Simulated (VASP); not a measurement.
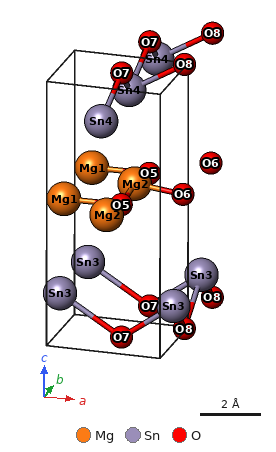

Starting structure of solid MgSnO₂ (a generated structure, set up in P1). The picture is a ball-and-stick view of the cell of the calculation, repeated 1 × 2 × 1 with one cell outlined, seen slightly off an axis.

The run lets cell and atoms move.

Computed with Kohn-Sham DFT of a periodic cell, PBE, VASP PAW PBE potentials, recommended in VASP 6.6.1.

The input:
```
ALGO = Fast
EDIFF = 1E-5
EDIFFG = -0.03
ENCUT = 520
GGA = PE
IBRION = 2
ISIF = 3
ISMEAR = 0
ISYM = 0
LASPH = True
LCHARG = False
LREAL = Auto
LWAVE = False
NELM = 80
NSW = 110
PREC = Normal
SIGMA = 0.05
```

Run as
```bash
cat potpaw_PBE.64/Mg/POTCAR potpaw_PBE.64/Sn_d/POTCAR potpaw_PBE.64/O/POTCAR > POTCAR
mpirun -np 1 vasp_std > vasp.out
```

The structure:
```
CELL_PARAMETERS angstrom
3.98082 -0.04610 -0.07757
-0.04610 3.97437 0.00655
-0.18130 0.01530 9.28280
ATOMIC_POSITIONS crystal
Mg 0.03432 0.48291 0.50026
Mg 0.52636 0.01231 0.51908
Sn 0.00419 0.46611 0.14342
Sn 0.47987 0.00362 0.87252
O 0.54278 0.46625 0.50505
O 0.96299 0.96559 0.50520
O 0.53808 0.49963 0.99916
O 0.98025 0.95025 0.99968
```

> What does the optimiser find from here?

After 20 geometry steps the energy has fallen by 1.416 eV per cell of the calculation. The largest force component goes from 4.9 to 0.017 eV/Å. Pressure: −0.64 GPa at the start and 0.04 GPa at the end. The atom that moves furthest relative to the cell is O6 (0.22 Å along [3 1 0]). By element the largest moves are O 0.22 Å, Sn 0.16 Å, Mg 0.13 Å. The volume changes by −1.1 %, with a 3.982 → 3.959 Å (−0.6 %), b 3.975 → 3.959 Å (−0.4 %), c 9.285 → 9.264 Å (−0.2 %), α 89.8° → 89.4°, β 92.2° → 90.8°, γ 91.3° → 90.0°. Some distances before and after: Sn3–O7 2.557 → 2.273 Å, Mg2–O6 2.245 → 1.985 Å, Mg2–O6 (another image) 1.762 → 1.985 Å, Mg2–O5 2.177 → 1.984 Å. Bond angles that change, for instance: Mg1–O6–Mg2 105.9° → 90.3°, O5–Mg1–O6 101.6° → 89.6°, Mg1–O6–Mg2 78.7° → 90.4°. The space group stays P1 (No. 1).

The end point in the same view:

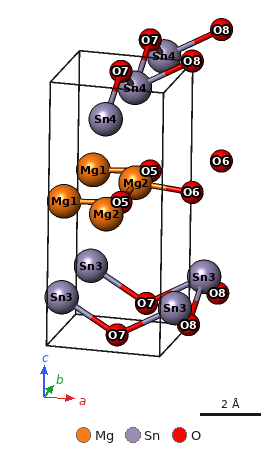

Limits of the set-up: layers or molecules are held without a dispersion correction, so any spacing between them is unreliable.

The PBE cell relaxation behind this (8 atoms in its input) took 6.5 min of wall time on one MPI rank of Intel Xeon Platinum 8488C (Sapphire Rapids). The host was shared with other jobs.

Follow-up:

There is a warning in the output of the VASP run above:

```
You have a (more or less) 'small supercell' and for smaller cells
it is recommended to use the reciprocal-space projection scheme!
The real-space optimization is not efficient for small cells and it
is also less accurate ...
Therefore, set LREAL=.FALSE. in the INCAR file.
```

LREAL = Auto evaluates the projectors on a real-space grid. That approximation is meant to save time in large cells, and LREAL = .FALSE. avoids its error.

The run was repeated with this line in the INCAR, all else as before:

```
LREAL = .FALSE.
```

The warning no longer appears.

|  | first run | second run |
| --- | --- | --- |
| relaxed length of the first cell vector (Å) | 3.959 | 3.957 |
| relaxed length of the second cell vector (Å) | 3.959 | 3.960 |
| relaxed length of the third cell vector (Å) | 9.264 | 9.273 |

Here the values hardly move, which could only be known by checking.

Both runs used VASP 6.6.1, the later one in a build with local bug fixes. The second took 8.5 min on one core of an Intel Xeon 6975P-C, on a shared host.
